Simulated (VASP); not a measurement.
## Geometry relaxation of ZnSe (part 3 of 3)

Continued. System: ZnSe (F-43m, 2 atoms in the cell). Method: Kohn-Sham DFT of a periodic cell, PBE, VASP PAW PBE potentials, recommended, no spin polarisation (VASP 6.6.1); cutoff 200 eV, 10×10×10 k-mesh, Gaussian smearing of 0.02 eV. The structure derives from an entry of the Crystallography Open Database.

Geometry of the input (Å; fractional positions):
```
0.0000  2.8338  2.8338
2.8338  0.0000  2.8338
2.8338  2.8338  0.0000
Zn 0.0000  0.0000  0.0000
Se 0.2500  0.2500  0.2500
```

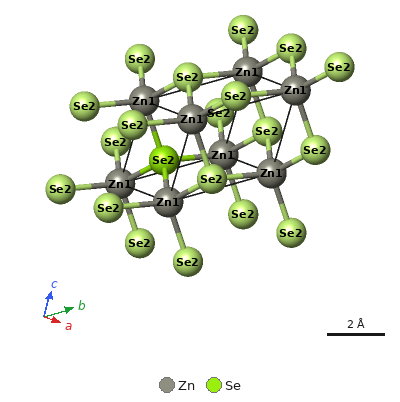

**Figure 1.** The geometry at step 3, counting from 0 (ball-and-stick view of the cell of the calculation, seen slightly off an axis; neighbours outside the cell are drawn fainter; atoms are numbered from 1 in the order of the input).

Parts of OUTCAR, continued:
```
 -----------------------------------------------------------------------------------
    total drift:                               -0.000013     -0.000013     -0.000015

  FREE ENERGIE OF THE ION-ELECTRON SYSTEM (eV)
  ---------------------------------------------------
  free  energy   TOTEN  =        -6.0927644654 eV

  energy  without entropy=       -6.0927644654  energy(sigma->0) =       -6.09276447

--------------------------------------- Ionic step        4  -------------------------------------------

 number of electron      17.9999915 magnetization

------------------------ aborting loop because EDIFF is reached ----------------------------------------

  FORCE on cell =-STRESS in cart. coord.  units (eV):
  Direction    XX          YY          ZZ          XY          YZ          ZX
  --------------------------------------------------------------------------------------
  -------------------------------------------------------------------------------------
  Total       -0.0958563     -0.0958563     -0.0958563      0.0000000      0.0000000     -0.0000000
  in kB       -3.8868225     -3.8868225     -3.8868225      0.0000000      0.0000000     -0.0000000
  external PRESSURE =      -3.8868225 kB  Pullay stress =       0.0000000 kB

 VOLUME and BASIS-vectors are now :
 -----------------------------------------------------------------------------
  energy-cutoff  :      200.00
  volume of cell :       39.51
      direct lattice vectors                 reciprocal lattice vectors
     0.000000000  2.703349529  2.703349529    -0.184955735  0.184955735  0.184955735
     2.703349529  0.000000000  2.703349529     0.184955735 -0.184955735  0.184955735
     2.703349529  2.703349529  0.000000000     0.184955735  0.184955735 -0.184955735

 POSITION                                       TOTAL-FORCE (eV/Angst)
 -----------------------------------------------------------------------------------
      0.00000      0.00000      0.00000         0.000000      0.000000      0.000000
      1.35167      1.35167      1.35167        -0.000000     -0.000000     -0.000000
 -----------------------------------------------------------------------------------
    total drift:                               -0.000011     -0.000011     -0.000012

  FREE ENERGIE OF THE ION-ELECTRON SYSTEM (eV)
  ---------------------------------------------------
  free  energy   TOTEN  =        -6.0974011662 eV

  energy  without entropy=       -6.0974011662  energy(sigma->0) =       -6.09740117

--------------------------------------- Ionic step        5  -------------------------------------------

 number of electron      17.9999930 magnetization

------------------------ aborting loop because EDIFF is reached ----------------------------------------

  FORCE on cell =-STRESS in cart. coord.  units (eV):
  Direction    XX          YY          ZZ          XY          YZ          ZX
  --------------------------------------------------------------------------------------
  -------------------------------------------------------------------------------------
  Total        0.0515354      0.0515354      0.0515354      0.0000000      0.0000000      0.0000000
  in kB        2.0957397      2.0957397      2.0957397      0.0000000      0.0000000      0.0000000
  external PRESSURE =       2.0957397 kB  Pullay stress =       0.0000000 kB

 VOLUME and BASIS-vectors are now :
 -----------------------------------------------------------------------------
  energy-cutoff  :      200.00
  volume of cell :       39.40
      direct lattice vectors                 reciprocal lattice vectors
     0.000000000  2.700740517  2.700740517    -0.185134409  0.185134409  0.185134409
     2.700740517  0.000000000  2.700740517     0.185134409 -0.185134409  0.185134409
     2.700740517  2.700740517  0.000000000     0.185134409  0.185134409 -0.185134409

 POSITION                                       TOTAL-FORCE (eV/Angst)
 -----------------------------------------------------------------------------------
      0.00000      0.00000      0.00000         0.000000      0.000000      0.000000
      1.35037      1.35037      1.35037        -0.000000     -0.000000     -0.000000
 -----------------------------------------------------------------------------------
    total drift:                               -0.000011     -0.000011     -0.000011

  FREE ENERGIE OF THE ION-ELECTRON SYSTEM (eV)
  ---------------------------------------------------
  free  energy   TOTEN  =        -6.0974702996 eV

  energy  without entropy=       -6.0974702996  energy(sigma->0) =       -6.09747030

--------------------------------------- Ionic step        6  -------------------------------------------

 number of electron      17.9999913 magnetization

------------------------ aborting loop because EDIFF is reached ----------------------------------------

  FORCE on cell =-STRESS in cart. coord.  units (eV):
  Direction    XX          YY          ZZ          XY          YZ          ZX
  --------------------------------------------------------------------------------------
  -------------------------------------------------------------------------------------
  Total       -0.1060958     -0.1060958     -0.1060958      0.0000000     -0.0000000      0.0000000
  in kB       -4.3008666     -4.3008666     -4.3008666      0.0000000     -0.0000000      0.0000000
  external PRESSURE =      -4.3008666 kB  Pullay stress =       0.0000000 kB

 VOLUME and BASIS-vectors are now :
 -----------------------------------------------------------------------------
  energy-cutoff  :      200.00
  volume of cell :       39.52
      direct lattice vectors                 reciprocal lattice vectors
     0.000000000  2.703590476  2.703590476    -0.184939252  0.184939252  0.184939252
     2.703590476  0.000000000  2.703590476     0.184939252 -0.184939252  0.184939252
     2.703590476  2.703590476  0.000000000     0.184939252  0.184939252 -0.184939252

 POSITION                                       TOTAL-FORCE (eV/Angst)
 -----------------------------------------------------------------------------------
      0.00000      0.00000      0.00000         0.000000      0.000000      0.000000
      1.35180      1.35180      1.35180        -0.000000     -0.000000     -0.000000
 -----------------------------------------------------------------------------------
    total drift:                               -0.000012     -0.000012     -0.000012

  FREE ENERGIE OF THE ION-ELECTRON SYSTEM (eV)
  ---------------------------------------------------
  free  energy   TOTEN  =        -6.0973738293 eV

  energy  without entropy=       -6.0973738293  energy(sigma->0) =       -6.09737383

--------------------------------------- Ionic step        7  -------------------------------------------

 number of electron      17.9999925 magnetization

 Free energy of the ion-electron system (eV)
  ---------------------------------------------------
  ext. energy  EPLUGINS =         0.00000000
  ---------------------------------------------------
  free energy    TOTEN  =        -6.09749349 eV

  energy without entropy =       -6.09749349  energy(sigma->0) =       -6.09749349

 E-fermi :   3.0207     XC(G=0):  -9.9864

 val. band max:        2.9280774471   @ k =   0.0000   0.0000   0.0000
 cond. band min:       4.8520342791   @ k =   0.0000   0.0000   0.0000
 fundamental gap:      1.9239568319
 Fermi energy:         3.0207090139

 k-point     1 :       0.0000    0.0000    0.0000
  band No.  band energies     occupation
      1     -11.3387      2.00000
      2      -4.4665      2.00000
      3      -4.4665      2.00000
      4      -4.4665      2.00000
      5      -4.0022      2.00000
      6      -4.0022      2.00000
      7       2.9281      2.00000
      8       2.9281      2.00000
      9       2.9281      2.00000
     10       4.8520      0.00000
     11       8.6778      0.00000
     12       8.6778      0.00000
     13       8.6780      0.00000

 k-point     2 :       0.1000    0.0000    0.0000
  band No.  band energies     occupation
      1     -11.2545      2.00000
      2      -4.4914      2.00000
      3      -4.4685      2.00000
      4      -4.4685      2.00000
      5      -4.0121      2.00000
      6      -4.0121      2.00000
      7       1.8886      2.00000
      8       2.7937      2.00000
      9       2.7937      2.00000
     10       5.5822      0.00000
     11       8.6824      0.00000
     12       8.8846      0.00000
     13       8.8847      0.00000

 k-point     3 :       0.2000    0.0000    0.0000
  band No.  band energies     occupation
      1     -11.0209      2.00000
      2      -4.4705      2.00000
      3      -4.4406      2.00000
      4      -4.4405      2.00000
      5      -4.0118      2.00000
      6      -4.0118      2.00000
      7       0.2605      2.00000
      8       2.4840      2.00000
      9       2.4840      2.00000
     10       6.0721      0.00000
     11       9.2854      0.00000
     12       9.2856      0.00000
     13       9.3301      0.00000

 k-point     4 :       0.3000    0.0000    0.0000
  band No.  band energies     occupation
      1     -10.7003      2.00000
      2      -4.4109      2.00000
      3      -4.4109      2.00000
      4      -4.3860      2.00000
      5      -4.0057      2.00000
      6      -4.0057      2.00000
      7      -1.2917      2.00000
      8       2.1543      2.00000
      9       2.1543      2.00000
     10       5.9708      0.00000
     11       9.4392      0.00000
     12       9.4393      0.00000
     13      10.6611      0.00000

 k-point     5 :       0.4000    0.0000    0.0000
  band No.  band energies     occupation
      1     -10.4072      2.00000
      2      -4.3837      2.00000
      3      -4.3837      2.00000
      4      -4.1319      2.00000
      5      -3.9794      2.00000
      6      -3.9794      2.00000
      7      -2.5616      2.00000
      8       1.9166      2.00000
      9       1.9166      2.00000
     10       5.7985      0.00000
     11       9.3458      0.00000
     12       9.3459      0.00000
     13      11.6537      0.00000

 [... the levels of 18 k-points are left out ...]

 k-point    24 :       0.4000    0.3000    0.0000
  band No.  band energies     occupation
      1     -10.2510      2.00000
      2      -4.5083      2.00000
      3      -4.2427      2.00000
      4      -4.2337      2.00000
      5      -3.9745      2.00000
      6      -3.9592      2.00000
      7      -1.5931      2.00000
      8       0.4326      2.00000
      9       0.7046      2.00000
     10       6.2663      0.00000
     11       7.1968      0.00000
     12      11.7473      0.00000
     13      12.6705      0.00000

 [... further k-points ...]

------------------------ aborting loop because EDIFF is reached ----------------------------------------

  FORCE on cell =-STRESS in cart. coord.  units (eV):
  Direction    XX          YY          ZZ          XY          YZ          ZX
  --------------------------------------------------------------------------------------
  -------------------------------------------------------------------------------------
  Total        0.0038248      0.0038248      0.0038248      0.0000000     -0.0000000     -0.0000000
  in kB        0.1553925      0.1553925      0.1553925      0.0000000     -0.0000000     -0.0000000
  external PRESSURE =       0.1553925 kB  Pullay stress =       0.0000000 kB

 VOLUME and BASIS-vectors are now :
 -----------------------------------------------------------------------------
  energy-cutoff  :      200.00
  volume of cell :       39.44
      direct lattice vectors                 reciprocal lattice vectors
     0.000000000  2.701599350  2.701599350    -0.185075555  0.185075555  0.185075555
     2.701599350  0.000000000  2.701599350     0.185075555 -0.185075555  0.185075555
     2.701599350  2.701599350  0.000000000     0.185075555  0.185075555 -0.185075555

 POSITION                                       TOTAL-FORCE (eV/Angst)
 -----------------------------------------------------------------------------------
      0.00000      0.00000      0.00000         0.000000      0.000000      0.000000
      1.35080      1.35080      1.35080        -0.000000     -0.000000     -0.000000
 -----------------------------------------------------------------------------------
    total drift:                               -0.000011     -0.000011     -0.000011

  FREE ENERGIE OF THE ION-ELECTRON SYSTEM (eV)
  ---------------------------------------------------
  free  energy   TOTEN  =        -6.0974934924 eV

  energy  without entropy=       -6.0974934924  energy(sigma->0) =       -6.09749349

 reached required accuracy - stopping structural energy minimisation
```

CONTCAR:
```
ZnSe
   1.00000000000000
     0.0000000000000000    2.7015993497035846    2.7015993497035846
     2.7015993497035846    0.0000000000000000    2.7015993497035846
     2.7015993497035846    2.7015993497035846    0.0000000000000000
  Zn              Se
     1     1
Direct
     0.0000000000000000    0.0000000000000000    0.0000000000000000
     0.2500000000000000    0.2500000000000000    0.2500000000000000

  0.00000000E+00  0.00000000E+00  0.00000000E+00
  0.00000000E+00  0.00000000E+00  0.00000000E+00
```

Trajectory as extended XYZ (Å, eV, eV/Å), 7 frames, from step=0 to step=6:
```
2
Lattice="0.0000 2.8338 2.8338 2.8338 0.0000 2.8338 2.8338 2.8338 0.0000" Properties=species:S:1:pos:R:3:forces:R:3 step=0 energy=-5.55140
Zn    0.0000    0.0000    0.0000    0.0000   0.0000   0.0000
Se    1.4169    1.4169    1.4169    0.0000   0.0000   0.0000
2
Lattice="0.0000 2.2894 2.2894 2.2894 0.0000 2.2894 2.2894 2.2894 0.0000" Properties=species:S:1:pos:R:3:forces:R:3 step=1 energy=0.02829
Zn    0.0000    0.0000    0.0000    0.0000   0.0000   0.0000
Se    1.1447    1.1447    1.1447    0.0000   0.0000   0.0000
2
Lattice="0.0000 2.7140 2.7140 2.7140 0.0000 2.7140 2.7140 2.7140 0.0000" Properties=species:S:1:pos:R:3:forces:R:3 step=2 energy=-6.09276
Zn    0.0000    0.0000    0.0000    0.0000   0.0000   0.0000
Se    1.3570    1.3570    1.3570    0.0000   0.0000   0.0000
2
Lattice="0.0000 2.7033 2.7033 2.7033 0.0000 2.7033 2.7033 2.7033 0.0000" Properties=species:S:1:pos:R:3:forces:R:3 step=3 energy=-6.09740
Zn    0.0000    0.0000    0.0000    0.0000   0.0000   0.0000
Se    1.3517    1.3517    1.3517    0.0000   0.0000   0.0000
2
Lattice="0.0000 2.7007 2.7007 2.7007 0.0000 2.7007 2.7007 2.7007 0.0000" Properties=species:S:1:pos:R:3:forces:R:3 step=4 energy=-6.09747
Zn    0.0000    0.0000    0.0000    0.0000   0.0000   0.0000
Se    1.3504    1.3504    1.3504    0.0000   0.0000   0.0000
2
Lattice="0.0000 2.7036 2.7036 2.7036 0.0000 2.7036 2.7036 2.7036 0.0000" Properties=species:S:1:pos:R:3:forces:R:3 step=5 energy=-6.09737
Zn    0.0000    0.0000    0.0000    0.0000   0.0000   0.0000
Se    1.3518    1.3518    1.3518    0.0000   0.0000   0.0000
2
Lattice="0.0000 2.7016 2.7016 2.7016 0.0000 2.7016 2.7016 2.7016 0.0000" Properties=species:S:1:pos:R:3:forces:R:3 step=6 energy=-6.09749
Zn    0.0000    0.0000    0.0000    0.0000   0.0000   0.0000
Se    1.3508    1.3508    1.3508    0.0000   0.0000   0.0000
```

Summary:

| quantity | value |
| --- | --- |
| outcome | converged |
| space group (tolerance 0.01 Å) | F-43m (216) |
| electrons treated | 18 |
| free energy | −6.0975 eV |
| gap on the k-point mesh | 1.92 eV |
| pressure | 0.02 GPa |
| final volume | 39.44 Å³ |
| largest force (length of the vector) at the end | under 0.001 eV/Å |
| final cell | a = 3.821 Å, b = 3.821 Å, c = 3.821 Å, α = 60.00°, β = 60.00°, γ = 60.00° |
| wall time | 38 s |
| peak memory | 0.09 GiB |

Notes:

The volume changed by more than 5 % on the plane waves of the start, so the result carries a basis error; a second relaxation from the end is advised.

Hardware used: one MPI rank of AMD EPYC 7R13 (Zen 3). The host was shared with other jobs.

Refining the calculation:

There is a fault in the input of the VASP run above. ENCUT = 200 eV lies below the default cutoff (ENMAX) of the Zn potential. An incomplete basis shows most in the stress, where it acts as a false pressure (Pulay stress), and so also in a relaxed cell. The usual choice for stresses is about 1.3 times the largest ENMAX.

The run was repeated with this line in the INCAR, and nothing else changed:

```
ENCUT = 360
```

|  | first run | second run |
| --- | --- | --- |
| relaxed volume per atom (Å³) | 19.72 | 23.54 |
| relaxed length of the first cell vector (Å) | 3.821 | 4.053 |
| gap on the k mesh (eV) | 1.92 | 1.15 |

With the change the relaxed volume per atom grows by 3.82 Å³ (19 %) and the gap falls by 0.77 eV. As far as this setting goes, the second run's values are the better ones. The other settings and the input cell are as before, and weren't tested.

Both runs used VASP 6.6.1, the later one in a build with local bug fixes that don't change this comparison. The second took 28 s on one core of an Intel Xeon 6975P-C, on a shared host.

The run was started with:

```sh
cat potpaw_PBE.64/Zn/POTCAR potpaw_PBE.64/Se/POTCAR > POTCAR
mpirun -np 1 vasp_std > vasp.out
```
